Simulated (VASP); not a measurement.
# Geometry relaxation of BN (part 2 of 2)

Continued. System: BN (4 atoms in the cell). Method: Kohn-Sham DFT of a periodic cell, LDA, VASP PAW LDA potentials, recommended, no spin polarisation (VASP 6.6.1); cutoff 350 eV, 9×9×4 k-mesh, Gaussian smearing of 0.02 eV. The structure derives from an entry of the Crystallography Open Database.

Geometry of the input (Å; fractional positions):
```
2.4754  -0.0000  0.0000
-1.2377  2.1437  -0.0000
0.0000  -0.0000  5.9322
B  0.3333  0.6667  0.2500
B  0.6667  0.3333  0.7500
N  0.3333  0.6667  0.7500
N  0.6667  0.3333  0.2500
```

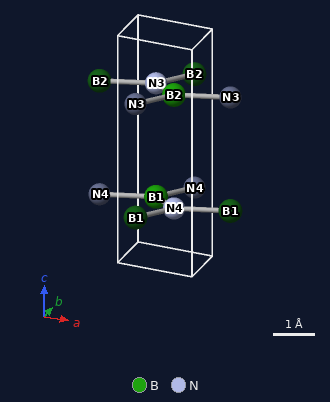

Figure 1. The geometry at step 3, counting from 0 (ball-and-stick view of the cell of the calculation, seen slightly off an axis; neighbours outside the cell are drawn fainter; atoms are numbered from 1 in the order of the input).

### Parts of OUTCAR, continued
```
  energy without entropy =      -38.51011018  energy(sigma->0) =      -38.51011018

------------------------ aborting loop because EDIFF is reached ----------------------------------------

  FORCE on cell =-STRESS in cart. coord.  units (eV):
  Direction    XX          YY          ZZ          XY          YZ          ZX
  --------------------------------------------------------------------------------------
  -------------------------------------------------------------------------------------
  Total       -0.7255572     -0.7255572     -1.8727588      0.0000000      0.0000000      0.0000000
  in kB      -36.9284980    -36.9284979    -95.3173283      0.0000000      0.0000000      0.0000000
  external PRESSURE =     -56.3914414 kB  Pullay stress =       0.0000000 kB

 VOLUME and BASIS-vectors are now :
 -----------------------------------------------------------------------------
  energy-cutoff  :      350.00
  volume of cell :       31.48
      direct lattice vectors                 reciprocal lattice vectors
     2.475352134  0.000000000  0.000000000     0.403982927  0.233239652  0.000000000
    -1.237676067  2.143717827  0.000000000     0.000000000  0.466479304  0.000000000
     0.000000000  0.000000000  5.932202402     0.000000000  0.000000000  0.168571457

 POSITION                                       TOTAL-FORCE (eV/Angst)
 -----------------------------------------------------------------------------------
     -0.00000      1.42915      1.48305         0.000000     -0.000000      0.000000
      1.23768      0.71457      4.44915         0.000000      0.000000      0.000000
     -0.00000      1.42915      4.44915        -0.000000      0.000000      0.000000
      1.23768      0.71457      1.48305        -0.000000      0.000000      0.000000
 -----------------------------------------------------------------------------------
    total drift:                               -0.000002      0.000001      0.000000

  FREE ENERGIE OF THE ION-ELECTRON SYSTEM (eV)
  ---------------------------------------------------
  free  energy   TOTEN  =       -38.5101101751 eV

  energy  without entropy=      -38.5101101751  energy(sigma->0) =      -38.51011018

--------------------------------------- Ionic step        2  -------------------------------------------

 number of electron      16.0000003 magnetization

------------------------ aborting loop because EDIFF is reached ----------------------------------------

  FORCE on cell =-STRESS in cart. coord.  units (eV):
  Direction    XX          YY          ZZ          XY          YZ          ZX
  --------------------------------------------------------------------------------------
  -------------------------------------------------------------------------------------
  Total        1.8947805      1.8947805     -0.9191685     -0.0000000      0.0000000      0.0000000
  in kB      100.4164599    100.4164594    -48.7125787     -0.0000000      0.0000000      0.0000000
  external PRESSURE =      50.7067802 kB  Pullay stress =       0.0000000 kB

 VOLUME and BASIS-vectors are now :
 -----------------------------------------------------------------------------
  energy-cutoff  :      350.00
  volume of cell :       30.23
      direct lattice vectors                 reciprocal lattice vectors
     2.453691068  0.000000000  0.000000000     0.407549269  0.235298680 -0.000000000
    -1.226845534  2.124958794 -0.000000000    -0.000000000  0.470597361 -0.000000000
     0.000000000  0.000000000  5.798213445    -0.000000000  0.000000000  0.172466918

 POSITION                                       TOTAL-FORCE (eV/Angst)
 -----------------------------------------------------------------------------------
     -0.00000      1.41664      1.44955        -0.000000     -0.000000     -0.000000
      1.22685      0.70832      4.34866         0.000000     -0.000000      0.000000
     -0.00000      1.41664      4.34866         0.000000      0.000000     -0.000000
      1.22685      0.70832      1.44955        -0.000000     -0.000000      0.000000
 -----------------------------------------------------------------------------------
    total drift:                               -0.000002      0.000001      0.000000

  FREE ENERGIE OF THE ION-ELECTRON SYSTEM (eV)
  ---------------------------------------------------
  free  energy   TOTEN  =       -38.5316639381 eV

  energy  without entropy=      -38.5316639381  energy(sigma->0) =      -38.53166394

--------------------------------------- Ionic step        3  -------------------------------------------

 number of electron      16.0000003 magnetization

------------------------ aborting loop because EDIFF is reached ----------------------------------------

  FORCE on cell =-STRESS in cart. coord.  units (eV):
  Direction    XX          YY          ZZ          XY          YZ          ZX
  --------------------------------------------------------------------------------------
  -------------------------------------------------------------------------------------
  Total        1.4178863      1.4178862     -1.0861238     -0.0000000      0.0000000      0.0000000
  in kB       74.5923841     74.5923838    -57.1389736     -0.0000000      0.0000000      0.0000000
  external PRESSURE =      30.6819314 kB  Pullay stress =       0.0000000 kB

 VOLUME and BASIS-vectors are now :
 -----------------------------------------------------------------------------
  energy-cutoff  :      350.00
  volume of cell :       30.45
      direct lattice vectors                 reciprocal lattice vectors
     2.457603616  0.000000000  0.000000000     0.406900443  0.234924081 -0.000000000
    -1.228801808  2.128347160 -0.000000000    -0.000000000  0.469848162 -0.000000000
     0.000000000  0.000000000  5.822415312    -0.000000000  0.000000000  0.171750029

 POSITION                                       TOTAL-FORCE (eV/Angst)
 -----------------------------------------------------------------------------------
     -0.00000      1.41890      1.45560         0.000000     -0.000000      0.000000
      1.22880      0.70945      4.36681         0.000000      0.000000      0.000000
     -0.00000      1.41890      4.36681         0.000000      0.000000      0.000000
      1.22880      0.70945      1.45560        -0.000000     -0.000000      0.000000
 -----------------------------------------------------------------------------------
    total drift:                               -0.000002      0.000001      0.000000

  FREE ENERGIE OF THE ION-ELECTRON SYSTEM (eV)
  ---------------------------------------------------
  free  energy   TOTEN  =       -38.5327733508 eV

  energy  without entropy=      -38.5327733508  energy(sigma->0) =      -38.53277335

--------------------------------------- Ionic step        4  -------------------------------------------

 number of electron      16.0000000 magnetization

------------------------ aborting loop because EDIFF is reached ----------------------------------------

  FORCE on cell =-STRESS in cart. coord.  units (eV):
  Direction    XX          YY          ZZ          XY          YZ          ZX
  --------------------------------------------------------------------------------------
  -------------------------------------------------------------------------------------
  Total        0.7414841      0.7414841     -0.5734819     -0.0000000      0.0000000      0.0000000
  in kB       39.3973514     39.3973512    -30.4708723     -0.0000000      0.0000000      0.0000000
  external PRESSURE =      16.1079435 kB  Pullay stress =       0.0000000 kB

 VOLUME and BASIS-vectors are now :
 -----------------------------------------------------------------------------
  energy-cutoff  :      350.00
  volume of cell :       30.15
      direct lattice vectors                 reciprocal lattice vectors
     2.464470476  0.000000000  0.000000000     0.405766679  0.234269502 -0.000000000
    -1.232235238  2.134294034 -0.000000000    -0.000000000  0.468539003 -0.000000000
    -0.000000000  0.000000000  5.732809610    -0.000000000  0.000000000  0.174434539

 POSITION                                       TOTAL-FORCE (eV/Angst)
 -----------------------------------------------------------------------------------
     -0.00000      1.42286      1.43320        -0.000000      0.000000     -0.000000
      1.23224      0.71143      4.29961        -0.000000     -0.000000      0.000000
     -0.00000      1.42286      4.29961         0.000000      0.000000     -0.000000
      1.23224      0.71143      1.43320        -0.000000     -0.000000      0.000000
 -----------------------------------------------------------------------------------
    total drift:                               -0.000002      0.000001      0.000000

  FREE ENERGIE OF THE ION-ELECTRON SYSTEM (eV)
  ---------------------------------------------------
  free  energy   TOTEN  =       -38.5516535249 eV

  energy  without entropy=      -38.5516535249  energy(sigma->0) =      -38.55165352

--------------------------------------- Ionic step        5  -------------------------------------------

 number of electron      15.9999995 magnetization

------------------------ aborting loop because EDIFF is reached ----------------------------------------

  FORCE on cell =-STRESS in cart. coord.  units (eV):
  Direction    XX          YY          ZZ          XY          YZ          ZX
  --------------------------------------------------------------------------------------
  -------------------------------------------------------------------------------------
  Total        0.0632258      0.0632258     -0.0475019     -0.0000000      0.0000000      0.0000000
  in kB        3.3948262      3.3948262     -2.5505528     -0.0000000      0.0000000      0.0000000
  external PRESSURE =       1.4130332 kB  Pullay stress =       0.0000000 kB

 VOLUME and BASIS-vectors are now :
 -----------------------------------------------------------------------------
  energy-cutoff  :      350.00
  volume of cell :       29.84
      direct lattice vectors                 reciprocal lattice vectors
     2.471540622  0.000000000  0.000000000     0.404605933  0.233599345 -0.000000000
    -1.235770311  2.140416960 -0.000000000    -0.000000000  0.467198690 -0.000000000
    -0.000000000  0.000000000  5.640551225    -0.000000000  0.000000000  0.177287637

 POSITION                                       TOTAL-FORCE (eV/Angst)
 -----------------------------------------------------------------------------------
     -0.00000      1.42694      1.41014        -0.000000      0.000000     -0.000000
      1.23577      0.71347      4.23041        -0.000000      0.000000      0.000000
     -0.00000      1.42694      4.23041        -0.000000      0.000000     -0.000000
      1.23577      0.71347      1.41014         0.000000     -0.000000      0.000000
 -----------------------------------------------------------------------------------
    total drift:                               -0.000002      0.000001      0.000000

  FREE ENERGIE OF THE ION-ELECTRON SYSTEM (eV)
  ---------------------------------------------------
  free  energy   TOTEN  =       -38.5589734752 eV

  energy  without entropy=      -38.5589734752  energy(sigma->0) =      -38.55897348

--------------------------------------- Ionic step        6  -------------------------------------------

 number of electron      15.9999994 magnetization

 Free energy of the ion-electron system (eV)
  ---------------------------------------------------
  ext. energy  EPLUGINS =         0.00000000
  ---------------------------------------------------
  free energy    TOTEN  =       -38.55902571 eV

  energy without entropy =      -38.55902571  energy(sigma->0) =      -38.55902571

 E-fermi :   4.1294     XC(G=0): -11.6249     alpha+bet :-13.5132

 val. band max:        3.9769835229   @ k =   0.3333   0.2222   0.0000
 cond. band min:       7.9992986861   @ k =   0.4444   0.1111   0.2500
 fundamental gap:      4.0223151632
 Fermi energy:         4.1293925097

 k-point     1 :       0.0000    0.0000    0.0000
  band No.  band energies     occupation
      1     -14.3326      2.00000
      2     -13.3769      2.00000
      3      -3.6255      2.00000
      4       0.8372      2.00000
      5       2.4915      2.00000
      6       2.4915      2.00000
      7       2.6583      2.00000
      8       2.6583      2.00000
      9      10.4026      0.00000
     10      15.4415      0.00000
     11      15.4416      0.00000
     12      16.0612      0.00000

 k-point     2 :       0.1111    0.0000    0.0000
  band No.  band energies     occupation
      1     -14.0781      2.00000
      2     -13.1445      2.00000
      3      -3.2767      2.00000
      4       1.1281      2.00000
      5       1.5239      2.00000
      6       1.7149      2.00000
      7       2.0205      2.00000
      8       2.2118      2.00000
      9      10.8242      0.00000
     10      15.1876      0.00000
     11      15.6289      0.00000
     12      15.8239      0.00000

 k-point     3 :       0.2222    0.0000    0.0000
  band No.  band energies     occupation
      1     -13.3361      2.00000
      2     -12.4747      2.00000
      3      -2.2552      2.00000
      4      -0.7339      2.00000
      5      -0.4601      2.00000
      6       1.0300      2.00000
      7       1.2488      2.00000
      8       1.9439      2.00000
      9      11.8089      0.00000
     10      13.4030      0.00000
     11      14.4064      0.00000
     12      14.6365      0.00000

 k-point     4 :       0.3333    0.0000    0.0000
  band No.  band energies     occupation
      1     -12.2019      2.00000
      2     -11.4885      2.00000
      3      -3.2202      2.00000
      4      -2.8779      2.00000
      5      -0.6517      2.00000
      6       0.1144      2.00000
      7       0.3594      2.00000
      8       3.0701      2.00000
      9      10.3267      0.00000
     10      12.5244      0.00000
     11      12.9988      0.00000
     12      14.1664      0.00000

 k-point     5 :       0.4444    0.0000    0.0000
  band No.  band energies     occupation
      1     -11.0203      2.00000
      2     -10.6306      2.00000
      3      -4.9847      2.00000
      4      -4.7281      2.00000
      5      -0.3965      2.00000
      6      -0.1380      2.00000
      7       1.1489      2.00000
      8       3.7484      2.00000
      9       8.1683      0.00000
     10      10.8155      0.00000
     11      13.8699      0.00000
     12      13.9239      0.00000

 [... the levels of 18 k-points are left out ...]

 k-point    24 :       0.3333    0.3333    0.2500
  band No.  band energies     occupation
      1     -10.0015      2.00000
      2     -10.0015      2.00000
      3      -4.5371      2.00000
      4      -4.1579      2.00000
      5      -3.2823      2.00000
      6      -3.2823      2.00000
      7       3.5792      2.00000
      8       3.5792      2.00000
      9       8.8029      0.00000
     10       8.8029      0.00000
     11      14.2795      0.00000
     12      17.2731      0.00000

 [... further k-points ...]

------------------------ aborting loop because EDIFF is reached ----------------------------------------

  FORCE on cell =-STRESS in cart. coord.  units (eV):
  Direction    XX          YY          ZZ          XY          YZ          ZX
  --------------------------------------------------------------------------------------
  -------------------------------------------------------------------------------------
  Total        0.0035718      0.0035718     -0.0004774     -0.0000000     -0.0000000      0.0000000
  in kB        0.1919716      0.1919716     -0.0256575     -0.0000000     -0.0000000      0.0000000
  external PRESSURE =       0.1194286 kB  Pullay stress =       0.0000000 kB

 VOLUME and BASIS-vectors are now :
 -----------------------------------------------------------------------------
  energy-cutoff  :      350.00
  volume of cell :       29.81
      direct lattice vectors                 reciprocal lattice vectors
     2.472185690  0.000000000  0.000000000     0.404500359  0.233538392 -0.000000000
    -1.236092845  2.140975606 -0.000000000    -0.000000000  0.467076784 -0.000000000
    -0.000000000  0.000000000  5.632133727    -0.000000000  0.000000000  0.177552602

 POSITION                                       TOTAL-FORCE (eV/Angst)
 -----------------------------------------------------------------------------------
     -0.00000      1.42732      1.40803        -0.000000     -0.000000     -0.000000
      1.23609      0.71366      4.22410        -0.000000     -0.000000      0.000000
     -0.00000      1.42732      4.22410         0.000000     -0.000000     -0.000000
      1.23609      0.71366      1.40803        -0.000000      0.000000      0.000000
 -----------------------------------------------------------------------------------
    total drift:                               -0.000002      0.000001      0.000000

  FREE ENERGIE OF THE ION-ELECTRON SYSTEM (eV)
  ---------------------------------------------------
  free  energy   TOTEN  =       -38.5590257091 eV

  energy  without entropy=      -38.5590257091  energy(sigma->0) =      -38.55902571

 reached required accuracy - stopping structural energy minimisation
```

### CONTCAR
```
BN
   1.00000000000000
     2.4721856896712655    0.0000000000000882    0.0000000000000000
    -1.2360928448854922    2.1409756055780087   -0.0000000000000000
    -0.0000000000000000    0.0000000000000000    5.6321337269014258
  B               N
     2     2
Direct
     0.3333333300000021    0.6666666699999979    0.2500000000000000
     0.6666666699999979    0.3333333300000021    0.7500000000000000
     0.3333333300000021    0.6666666699999979    0.7500000000000000
     0.6666666699999979    0.3333333300000021    0.2500000000000000

  0.00000000E+00  0.00000000E+00  0.00000000E+00
  0.00000000E+00  0.00000000E+00  0.00000000E+00
  0.00000000E+00  0.00000000E+00  0.00000000E+00
  0.00000000E+00  0.00000000E+00  0.00000000E+00
```

### Trajectory as extended XYZ (Å, eV, eV/Å), 6 frames, from step=0 to step=5
```
4
Lattice="2.4754 0.0000 0.0000 -1.2377 2.1437 0.0000 0.0000 0.0000 5.9322" Properties=species:S:1:pos:R:3:forces:R:3 step=0 energy=-38.51011
B     0.0000    1.4291    1.4831    0.0000   0.0000   0.0000
B     1.2377    0.7146    4.4492    0.0000   0.0000   0.0000
N     0.0000    1.4291    4.4492    0.0000   0.0000   0.0000
N     1.2377    0.7146    1.4831    0.0000   0.0000   0.0000
4
Lattice="2.4537 0.0000 0.0000 -1.2268 2.1250 -0.0000 0.0000 0.0000 5.7982" Properties=species:S:1:pos:R:3:forces:R:3 step=1 energy=-38.53166
B     0.0000    1.4166    1.4496    0.0000   0.0000   0.0000
B     1.2268    0.7083    4.3487    0.0000   0.0000   0.0000
N     0.0000    1.4166    4.3487    0.0000   0.0000   0.0000
N     1.2268    0.7083    1.4496    0.0000   0.0000   0.0000
4
Lattice="2.4576 0.0000 0.0000 -1.2288 2.1283 -0.0000 0.0000 0.0000 5.8224" Properties=species:S:1:pos:R:3:forces:R:3 step=2 energy=-38.53277
B     0.0000    1.4189    1.4556    0.0000   0.0000   0.0000
B     1.2288    0.7094    4.3668    0.0000   0.0000   0.0000
N     0.0000    1.4189    4.3668    0.0000   0.0000   0.0000
N     1.2288    0.7094    1.4556    0.0000   0.0000   0.0000
4
Lattice="2.4645 0.0000 0.0000 -1.2322 2.1343 -0.0000 -0.0000 0.0000 5.7328" Properties=species:S:1:pos:R:3:forces:R:3 step=3 energy=-38.55165
B     0.0000    1.4229    1.4332    0.0000   0.0000   0.0000
B     1.2322    0.7114    4.2996    0.0000   0.0000   0.0000
N     0.0000    1.4229    4.2996    0.0000   0.0000   0.0000
N     1.2322    0.7114    1.4332    0.0000   0.0000   0.0000
4
Lattice="2.4715 0.0000 0.0000 -1.2358 2.1404 -0.0000 -0.0000 0.0000 5.6406" Properties=species:S:1:pos:R:3:forces:R:3 step=4 energy=-38.55897
B     0.0000    1.4269    1.4101    0.0000   0.0000   0.0000
B     1.2358    0.7135    4.2304    0.0000   0.0000   0.0000
N     0.0000    1.4269    4.2304    0.0000   0.0000   0.0000
N     1.2358    0.7135    1.4101    0.0000   0.0000   0.0000
4
Lattice="2.4722 0.0000 0.0000 -1.2361 2.1410 -0.0000 -0.0000 0.0000 5.6321" Properties=species:S:1:pos:R:3:forces:R:3 step=5 energy=-38.55903
B     0.0000    1.4273    1.4080    0.0000   0.0000   0.0000
B     1.2361    0.7137    4.2241    0.0000   0.0000   0.0000
N     0.0000    1.4273    4.2241    0.0000   0.0000   0.0000
N     1.2361    0.7137    1.4080    0.0000   0.0000   0.0000
```

Time and hardware: the LDA cell relaxation behind this (4 atoms in its input) took 11 s on one MPI rank of Intel Xeon 6975P-C (Granite Rapids). Launch command: `mpirun -np 1 vasp_std > vasp.out`. The host was shared with other jobs, which can slow a run.

Checking the settings:

There is a fault in the input of the VASP run above. ENCUT = 350 eV lies below the default cutoff (ENMAX) of the N potential. An incomplete basis shows most in the stress, where it acts as a false pressure (Pulay stress), and so also in a relaxed cell. The usual choice for stresses is about 1.3 times the largest ENMAX.

So the calculation was run again with this line in the INCAR, and nothing else changed:

```
ENCUT = 520
```

|  | first run | second run |
| --- | --- | --- |
| relaxed volume per atom (Å³) | 7.45 | 8.52 |
| relaxed length of the first cell vector (Å) | 2.472 | 2.491 |
| relaxed length of the third cell vector (Å) | 5.632 | 6.345 |
| gap on the k mesh (eV) | 4.02 | 4.19 |

With the change the relaxed volume per atom grows by 1.07 Å³ (14 %) and the gap rises by 0.17 eV. As far as this setting goes, the second run's values are the better ones. But the second run ends far from its input cell, whose plane waves it kept, so it should be relaxed again from there. The other settings and the input cell are as before, and weren't tested. The table's cell vectors are those of the input file, which needn't be the axes named or drawn above.

Both runs used VASP 6.6.1, the later one in a build with local bug fixes that don't change this comparison. The second took 29 s on one core of an Intel Xeon 6975P-C, on a shared host.
